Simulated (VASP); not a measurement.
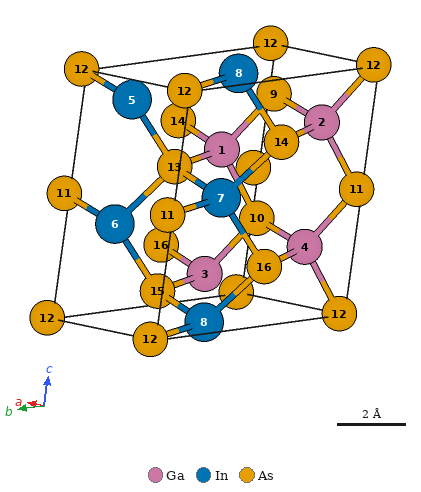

Figure 1. The structure as given in the input (ball-and-stick view of the cell of the calculation, seen at an oblique angle; atoms are numbered from 1 in the order of the input). An atom can appear more than once, as a periodic image. Near neighbours in the periodic cell (some may lie outside the picture): Ga has 4 As at 2.36 to 2.39 Å; In has 4 As at 2.53 to 2.55 Å; As has 3 Ga at 2.37 to 2.39 Å and 1 In at 2.55 Å; As has 2 Ga at 2.37 to 2.39 Å and 2 In at 2.53 to 2.54 Å; As has 1 Ga at 2.36 Å and 3 In at 2.53 to 2.54 Å.

## Band-structure run of InGaAs2 (part 1 of 3)

The run: band-structure run of InGaAs2 (16 atoms in the cell). Method and program: Kohn-Sham DFT of a periodic cell, PBEsol, VASP PAW PBE potentials, recommended, no spin polarisation (VASP 6.6.1).

### OSZICAR
```
N       E                     dE             d eps       ncg     rms          rms(c)
DAV:   1     0.935744423691E+03    0.93574E+03   -0.38496E+04  8812   0.106E+03
DAV:   2     0.448300495553E+02   -0.89091E+03   -0.85755E+03  9902   0.332E+02
DAV:   3    -0.636792895444E+02   -0.10851E+03   -0.10516E+03 10066   0.119E+02
DAV:   4    -0.694273041524E+02   -0.57480E+01   -0.56772E+01 11056   0.273E+01
DAV:   5    -0.696200856760E+02   -0.19278E+00   -0.19205E+00 10880   0.475E+00    0.135E+01
DAV:   6    -0.672325381922E+02    0.23875E+01   -0.46558E+00 12202   0.191E+01    0.668E+00
DAV:   7    -0.669389852358E+02    0.29355E+00   -0.23732E+00 10874   0.662E+00    0.187E+00
DAV:   8    -0.669272702936E+02    0.11715E-01   -0.50079E-01 10388   0.464E+00    0.101E+00
DAV:   9    -0.669257854309E+02    0.14849E-02   -0.38344E-02 10488   0.165E+00    0.621E-01
DAV:  10    -0.669271256153E+02   -0.13402E-02   -0.83468E-03 11534   0.859E-01    0.255E-01
DAV:  11    -0.669272167186E+02   -0.91103E-04   -0.12440E-03 10816   0.429E-01    0.712E-02
DAV:  12    -0.669271755772E+02    0.41141E-04   -0.80102E-04 12022   0.138E-01    0.496E-02
DAV:  13    -0.669271851434E+02   -0.95662E-05   -0.94443E-05 11064   0.556E-02    0.137E-02
DAV:  14    -0.669271840158E+02    0.11276E-05   -0.25673E-05 11190   0.465E-02    0.660E-03
DAV:  15    -0.669271840489E+02   -0.33127E-07   -0.39775E-06  7650   0.266E-02
   1 F= -.66927184E+02 E0= -.66927184E+02  d E =-.214773E-26
       N       E                     dE             ncg
DAV:   1     0.101601648184E+05   -0.28759E+05     8812
DAV:   2    -0.352039901838E+05   -0.45364E+05     9930
DAV:   3    -0.407691696065E+05   -0.55652E+04    10192
DAV:   4    -0.410721393692E+05   -0.30297E+03    10922
DAV:   5    -0.410834392163E+05   -0.11300E+02    11584
DAV:   6    -0.410839804583E+05   -0.54124E+00    13448
DAV:   7    -0.410839925852E+05   -0.12127E-01    12378
DAV:   8    -0.410839929537E+05   -0.36853E-03    13268
DAV:   9    -0.410839929616E+05   -0.78518E-05     7130
DAV:  10    -0.410839929623E+05   -0.69623E-06     6276
       N       E                     dE             ncg
DAV:   1     0.103577614425E+05   -0.32255E+05     8812
DAV:   2    -0.351431455873E+05   -0.45501E+05     9946
DAV:   3    -0.407290210189E+05   -0.55859E+04    10080
DAV:   4    -0.410379079814E+05   -0.30889E+03    10866
DAV:   5    -0.410499396745E+05   -0.12032E+02    11628
DAV:   6    -0.410504806534E+05   -0.54098E+00    13540
DAV:   7    -0.410504927829E+05   -0.12130E-01    12372
DAV:   8    -0.410504931049E+05   -0.32203E-03    13222
DAV:   9    -0.410504931144E+05   -0.94918E-05     7052
DAV:  10    -0.410504931153E+05   -0.88873E-06     6290
       N       E                     dE             ncg
DAV:   1     0.138384684488E+05   -0.22280E+05     6560
DAV:   2    -0.199951975979E+05   -0.33834E+05     7364
DAV:   3    -0.241184100731E+05   -0.41232E+04     7590
DAV:   4    -0.243439153922E+05   -0.22551E+03     8110
DAV:   5    -0.243526066516E+05   -0.86913E+01     8560
DAV:   6    -0.243529846707E+05   -0.37802E+00    10042
DAV:   7    -0.243529926059E+05   -0.79353E-02     9008
DAV:   8    -0.243529928072E+05   -0.20129E-03     9910
DAV:   9    -0.243529928118E+05   -0.46072E-05     5196
DAV:  10    -0.243529928123E+05   -0.46460E-06     4688
```

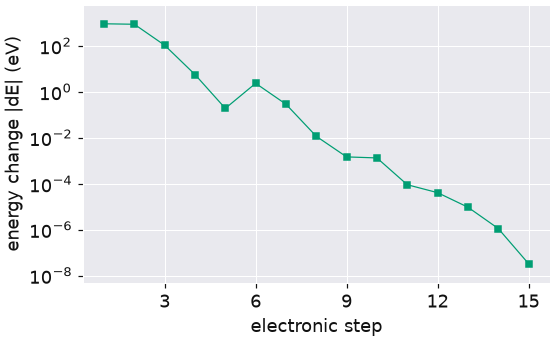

Figure 2. Convergence of the self-consistent field: energy change |dE| against the electronic step. It takes 15 electronic steps. The density is held fixed in the first few steps, and dE rises again when its update begins.

### Parts of OUTCAR
```
PREC = Accurate
   ENCUT = 200
   EDIFF = 1E-6
   ISMEAR = 0
   LREAL = False
   LASPH = True
   NELM = 60
   ISIF = 2
   GGA = PS

 ion  position               nearest neighbor table
   1  0.619  0.431  0.655-  13 2.36  14 2.37   9 2.39  10 2.39
   2  0.128  0.193  0.782-  14 2.37   9 2.37  11 2.39  12 2.39
   3  0.619  0.431  0.155-  15 2.36  16 2.37  10 2.39   9 2.39
   4  0.128  0.193  0.282-  16 2.37  10 2.37  12 2.39  11 2.39
   5  0.630  0.946  0.908-  15 2.53  13 2.53  12 2.54   9 2.55   6 4.00   6 4.00   8 4.00
   6  0.630  0.946  0.408-  13 2.53  15 2.53  11 2.54  10 2.55   5 4.00   5 4.00   7 4.00
   7  0.121  0.683  0.530-  16 2.53  14 2.53  13 2.54  11 2.54   8 4.00   8 4.00   6 4.00
   8  0.121  0.683  0.030-  14 2.53  16 2.53  15 2.54  12 2.54   7 4.00   7 4.00   5 4.00
   9  0.491  0.264  0.873-   2 2.37   1 2.39   3 2.39   5 2.55
  10  0.491  0.264  0.373-   4 2.37   3 2.39   1 2.39   6 2.55
  11  0.019  0.018  0.505-   2 2.39   4 2.39   7 2.54   6 2.54
  12  0.019  0.018  0.005-   4 2.39   2 2.39   8 2.54   5 2.54
  13  0.509  0.736  0.627-   1 2.36   6 2.53   5 2.53   7 2.54
  14  0.981  0.480  0.745-   1 2.37   2 2.37   8 2.53   7 2.53
  15  0.509  0.736  0.127-   3 2.36   5 2.53   6 2.53   8 2.54
  16  0.981  0.480  0.245-   3 2.37   4 2.37   7 2.53   8 2.53

  LATTYP: Found a triclinic cell.
 ALAT       =     8.9528215807
 B/A-ratio  =     0.8942024540
 C/A-ratio  =     0.7766469289
 COS(alpha) =     0.0000270886
 COS(beta)  =     0.1285218011
 COS(gamma) =     0.6706166950

  Lattice vectors:

 A1 = (  -2.8329832430,  -0.0017384692,  -8.4927744100)
 A2 = (   0.0002109686,   5.6609168620,  -5.6607607641)
 A3 = (   5.6798241471,  -2.8359808910,  -2.8361137893)

Analysis of symmetry for initial positions (statically):
=====================================================================
 Subroutine PRICEL returns following result:

  LATTYP: Found a base centered monoclinic cell.
 ALAT       =    32.8323434744
 B/A-ratio  =     0.1219168993
 C/A-ratio  =     0.2117784066
 COS(beta)  =    -0.9171951366

  Lattice vectors:

 A1 = (   8.5265595669,  -8.5041586822, -11.3346216065)
 A2 = (   8.5264540826, -11.3346171132,  -8.5042412245)
 A3 = (  -5.6798241471,   2.8359808910,   2.8361137893)

   2 primitive cells build up your supercell.

 Routine SETGRP: Setting up the symmetry group for a
 triclinic supercell.

 Subroutine GETGRP returns: Found  1 space group operations
 (whereof  1 operations were pure point group operations)
 out of a pool of  2 trial point group operations.

The static configuration has the point symmetry C_1 .

Analysis of symmetry for dynamics (positions and initial velocities):
=====================================================================
 Subroutine PRICEL returns following result:

  LATTYP: Found a base centered monoclinic cell.
 ALAT       =    32.8323434744
 B/A-ratio  =     0.1219168993
 C/A-ratio  =     0.2117784066
 COS(beta)  =    -0.9171951366

  Lattice vectors:

 A1 = (   8.5265595669,  -8.5041586822, -11.3346216065)
 A2 = (   8.5264540826, -11.3346171132,  -8.5042412245)
 A3 = (  -5.6798241471,   2.8359808910,   2.8361137893)

   2 primitive cells build up your supercell.

 Routine SETGRP: Setting up the symmetry group for a
 triclinic supercell.

 Subroutine GETGRP returns: Found  1 space group operations
 (whereof  1 operations were pure point group operations)
 out of a pool of  2 trial point group operations.

The dynamic configuration has the point symmetry C_1 .

 Subroutine INISYM returns: Found  1 space group operations
 (whereof  1 operations are pure point group operations),
 and found     2 'primitive' translations

----------------------------------------------------------------------------------------

                                     Primitive cell

  volume of cell :     182.0465

  direct lattice vectors                    reciprocal lattice vectors
     8.526559567 -8.504158682-11.334621607    -0.044100813  0.132496925 -0.220810466
     8.526454083-11.334617113 -8.504241224    -0.044087686 -0.220802739  0.132498931
    -5.679824147  2.835980891  2.836113789    -0.308449661 -0.132560704 -0.132575855

  length of vectors
    16.537732006 16.537716987  6.953181386     0.261261515  0.261253785  0.360956910

  position of ions in fractional coordinates (direct lattice)
     0.309987095  0.309502565  0.669555646
     0.563928113  0.564450877  0.449443169
     0.815543425  0.814888881  0.206511291
     0.060323824  0.060875603  0.925112565
     0.745728002  0.745338506  0.246587329
     0.009470154  0.009959209  0.057019617
     0.254719784  0.254177904  0.753555732
     0.490299603  0.490806454  0.442214651

  ion indices of the primitive-cell ions
   primitive index   ion index
                 1           1
                 2           2
                 3           6
                 4           7
                 5           9
                 6          11
                 7          13
                 8          14

----------------------------------------------------------------------------------------

 KPOINTS: Automatic mesh

Automatic generation of k-mesh.
 Grid dimensions read from file:
 generate k-points for:    5    5    4

 Generating k-lattice:

  Cartesian coordinates                     Fractional coordinates (reciprocal lattice)
    -0.017637700 -0.017661163 -0.017662307     0.200000000  0.000000000  0.000000000
    -0.026414533  0.008810185  0.008809443     0.000000000  0.200000000  0.000000000
    -0.005512602  0.016562116 -0.027601308     0.000000000  0.000000000  0.250000000

  Length of vectors
     0.030577152  0.029205362  0.032657689

  Shift w.r.t. Gamma in fractional coordinates (k-lattice)
     0.000000000  0.000000000  0.000000000

 Subroutine IBZKPT returns following result:
 ===========================================

 Found     51 irreducible k-points:

 Following reciprocal coordinates:
            Coordinates               Weight
  0.000000  0.000000  0.000000      1.000000
  0.200000  0.000000 -0.000000      2.000000
  0.400000 -0.000000  0.000000      2.000000
  0.000000  0.200000  0.000000      2.000000
  0.200000  0.200000 -0.000000      2.000000
  0.400000  0.200000  0.000000      2.000000
 -0.400000  0.200000  0.000000      2.000000
 -0.200000  0.200000  0.000000      2.000000
 -0.000000  0.400000  0.000000      2.000000
  0.200000  0.400000 -0.000000      2.000000
  0.400000  0.400000  0.000000      2.000000
 -0.400000  0.400000  0.000000      2.000000
 -0.200000  0.400000  0.000000      2.000000
  0.000000  0.000000  0.250000      2.000000
  0.200000  0.000000  0.250000      2.000000
  0.400000  0.000000  0.250000      2.000000
 -0.400000 -0.000000  0.250000      2.000000
 -0.200000 -0.000000  0.250000      2.000000
  0.000000  0.200000  0.250000      2.000000
  0.200000  0.200000  0.250000      2.000000
  0.400000  0.200000  0.250000      2.000000
 -0.400000  0.200000  0.250000      2.000000
 -0.200000  0.200000  0.250000      2.000000
  0.000000  0.400000  0.250000      2.000000
 [... further k-points ...]
   k-points           NKPTS =     51   k-points in BZ     NKDIM =     51   number of bands    NBANDS=     86
   number of dos      NEDOS =    301   number of ions     NIONS =     16
   total plane-waves  NPLWV =  40960
   dimension x,y,z NGX =    32 NGY =   32 NGZ =   40
   dimension x,y,z NGXF=    64 NGYF=   64 NGZF=   80
   ions per type =               4   4   8
   NGX,Y,Z   is equivalent  to a cutoff of   7.67,  7.65,  8.31 a.u.
   NGXF,Y,Z  is equivalent  to a cutoff of  15.34, 15.30, 16.61 a.u.
 SYSTEM =  unknown system
   PREC   = accura    normal or accurate (medium, high low for compatibility)
   ISTART =      0    job   : 0-new  1-cont  2-samecut
   ICHARG =      2    charge: 1-file 2-atom 10-const
   ISPIN  =      1    spin polarized calculation?
   LNONCOLLINEAR =      F non collinear calculations
   LSORBIT =      F    spin-orbit coupling
   LASPH  =      T    aspherical Exc in radial PAW
   ENCUT  =  200.0 eV  14.70 Ry    3.83 a.u.   8.00  8.02  9.23*2*pi/ulx,y,z
   NELM   =     60;   NELMIN=  2; NELMDL= -5     # of ELM steps
   EDIFF  = 0.1E-05   stopping-criterion for ELM
   LREAL  =      F    real-space projection
   EDIFFG = 0.1E-04   stopping-criterion for IOM
   NSW    =      0    number of steps for IOM
   IBRION =     -1    ionic relax: 0-MD 1-quasi-New 2-CG
   NFREE  =      0    steps in history (QN), initial steepest desc. (CG)
   ISIF   =      2    stress and relaxation
   ISYM   =      2    0-nonsym 1-usesym 2-fastsym
   POTIM  = 0.5000    time-step for ionic-motion
   TEBEG  =    0.0;   TEEND  =   0.0 temperature during run
   PSTRESS=    0.0 pullay stress
   NELECT =     144.0000    total number of electrons
   NUPDOWN=      -1.0000    fix difference up-down
   EMIN   =  10.00;   EMAX   =-10.00  energy-range for DOS
   EFERMI =   0.00;   METHOD = LEGACY
   ISMEAR =     0;   SIGMA  =   0.02  broadening in eV -4-tet -1-fermi 0-gaus
   EFERMI_NEDOS =   21; number of points for ismear=-14 and -15
   IALGO  =     38    algorithm
   IMIX   =      4    mixing-type and parameters
     AMIX     =   0.40;   BMIX     =  1.00
     AMIX_MAG =   1.60;   BMIX_MAG =  1.00
  volume/ion in A,a.u.               =      22.76       153.56
  Fermi-wavevector in a.u.,A,eV,Ry     =   1.201688  2.270860 19.647533  1.444053
  Thomas-Fermi vector in A             =   2.337490
   LORBIT       =      0    0 simple, 1 ext, 2 COOP (PROOUT), +10 PAW based schemes
   GGA     = PS    functional components
   LHFCALC =     F    Hartree Fock is set to
   AEXX    =    0.0000 exact exchange contribution
   IVDW    =     0    specifies the selected vdW correction
   LEPSILON=     F    determine dielectric tensor
   LRPA    =     F    only Hartree local field effects (RPA)
 non-spin polarized calculation
 Gauss-broadening in eV      SIGMA  =   0.02
  energy-cutoff  :      200.00
  volume of cell :      364.09
 maximum number of plane-waves:      2357
   NGX = 15   NGY = 17   NGZ = 19

 number of electron     144.0000082 magnetization

 Free energy of the ion-electron system (eV)
  ---------------------------------------------------
  ext. energy  EPLUGINS =         0.00000000
  ---------------------------------------------------
  free energy    TOTEN  =       -66.92718405 eV

  energy without entropy =      -66.92718405  energy(sigma->0) =      -66.92718405

 E-fermi :   5.3332     XC(G=0):  -9.9562     alpha+bet :-10.9696

 val. band max:        5.1884912928   @ k =   0.0000   0.0000   0.0000
 cond. band min:       5.7020233738   @ k =   0.0000   0.0000   0.0000
 fundamental gap:      0.5135320810
 Fermi energy:         5.3331506574

 k-point     1 :       0.0000    0.0000    0.0000
  band No.  band energies     occupation
      1     -10.4280      2.00000
      2     -10.3956      2.00000
      3     -10.3931      2.00000
      4     -10.3840      2.00000
      5     -10.3696      2.00000
      6     -10.3384      2.00000
      7     -10.3351      2.00000
      8     -10.3110      2.00000
      9     -10.3090      2.00000
     10     -10.3063      2.00000
     11     -10.2869      2.00000
     12     -10.2704      2.00000
     13     -10.2643      2.00000
     14     -10.2624      2.00000
     15     -10.2568      2.00000
     16     -10.2489      2.00000
     17     -10.2440      2.00000
     18     -10.2397      2.00000
     19     -10.2383      2.00000
     20     -10.1981      2.00000
     21      -9.6694      2.00000
     22      -9.6367      2.00000
     23      -9.6067      2.00000
     24      -9.5731      2.00000
     25      -9.5337      2.00000
     26      -9.4975      2.00000
     27      -9.4627      2.00000
     28      -9.4484      2.00000
     29      -9.4459      2.00000
     30      -9.4323      2.00000
     31      -9.4153      2.00000
     32      -9.3801      2.00000
     33      -9.3727      2.00000
     34      -9.3516      2.00000
     35      -9.3501      2.00000
     36      -9.3234      2.00000
     37      -9.3204      2.00000
     38      -9.3116      2.00000
     39      -9.3056      2.00000
     40      -9.3028      2.00000
     41      -7.8976      2.00000
     42      -6.0789      2.00000
     43      -5.9661      2.00000
     44      -5.9161      2.00000
     45      -5.6537      2.00000
     46      -5.6179      2.00000
     47      -5.3817      2.00000
     48      -5.1674      2.00000
     49      -1.8581      2.00000
     50      -1.7385      2.00000
     51      -1.2139      2.00000
     52      -1.1595      2.00000
     53      -1.0973      2.00000
     54      -0.7090      2.00000
     55      -0.5107      2.00000
     56       1.1923      2.00000
     57       1.2719      2.00000
     58       1.7027      2.00000
     59       1.7399      2.00000
     60       1.8555      2.00000
     61       2.0203      2.00000
     62       2.2332      2.00000
     63       2.3556      2.00000
     64       2.7725      2.00000
     65       2.8888      2.00000
     66       3.2092      2.00000
     67       3.4149      2.00000
     68       3.9185      2.00000
     69       4.1092      2.00000
     70       5.0718      2.00000
     71       5.0979      2.00000
     72       5.1885      2.00000
     73       5.7020      0.00000
     74       6.1288      0.00000
     75       7.3054      0.00000
     76       7.3131      0.00000
     77       7.9008      0.00000
     78       8.1166      0.00000
     79       8.1794      0.00000
     80       8.4027      0.00000
     81       8.8913      0.00000
     82       8.9547      0.00000
     83       8.9770      0.00000
     84       9.1956      0.00000

 k-point     2 :       0.2000    0.0000   -0.0000
  band No.  band energies     occupation
      1     -10.4328      2.00000
      2     -10.4204      2.00000
      3     -10.4033      2.00000
      4     -10.3862      2.00000
      5     -10.3785      2.00000
      6     -10.3581      2.00000
      7     -10.3421      2.00000
      8     -10.3394      2.00000
      9     -10.3289      2.00000
     10     -10.3065      2.00000
     11     -10.3058      2.00000
     12     -10.2809      2.00000
     13     -10.2728      2.00000
     14     -10.2637      2.00000
     15     -10.2598      2.00000
     16     -10.2594      2.00000
     17     -10.2499      2.00000
     18     -10.2424      2.00000
     19     -10.2352      2.00000
     20     -10.2233      2.00000
     21      -9.6710      2.00000
     22      -9.6473      2.00000
     23      -9.6043      2.00000
     24      -9.5874      2.00000
     25      -9.5348      2.00000
     26      -9.5142      2.00000
     27      -9.4653      2.00000
     28      -9.4631      2.00000
     29      -9.4557      2.00000
     30      -9.4327      2.00000
     31      -9.4225      2.00000
     32      -9.3831      2.00000
     33      -9.3720      2.00000
     34      -9.3572      2.00000
     35      -9.3482      2.00000
     36      -9.3306      2.00000
     37      -9.3261      2.00000
     38      -9.3191      2.00000
     39      -9.3108      2.00000
     40      -9.2971      2.00000
     41      -7.7685      2.00000
     42      -6.2696      2.00000
     43      -6.1351      2.00000
     44      -5.7985      2.00000
     45      -5.7368      2.00000
     46      -5.5909      2.00000
     47      -5.4048      2.00000
     48      -5.0791      2.00000
     49      -1.8477      2.00000
     50      -1.4676      2.00000
     51      -1.3538      2.00000
     52      -1.2581      2.00000
     53      -1.0290      2.00000
     54      -0.7651      2.00000
     55      -0.3916      2.00000
     56       1.3295      2.00000
     57       1.5138      2.00000
     58       1.5710      2.00000
     59       1.7002      2.00000
     60       1.7005      2.00000
```

The PBEsol band structure behind this (16 atoms in its input) needed 99 s of wall time on 8 MPI ranks of Intel Xeon Platinum 8559C (Emerald Rapids). Launch command: `mpirun -np 8 vasp_std > vasp.out`. The host was shared with other jobs.

Refining the calculation:

A setting needs another look in the VASP run above. ENCUT = 200 eV lies below the default cutoff (ENMAX) of the Ga_d potential. An incomplete basis shows most in the stress, where it acts as a false pressure (Pulay stress), and so also in a relaxed cell. The usual choice for stresses is about 1.3 times the largest ENMAX.

The run was repeated with this line in the INCAR, and nothing else changed:

```
ENCUT = 380
```

|  | first run | second run |
| --- | --- | --- |
| pressure (GPa) | -11.93 | 8.32 |

With the change the pressure rises by 20.25 GPa. As far as this setting goes, the second run's values are the better ones. The other settings and the input cell are as before, and weren't tested.

Both runs used VASP 6.6.1, the later one in a build with local bug fixes that don't change this comparison. The second took 43 min on one core of an Intel Xeon 6975P-C, on a shared host.
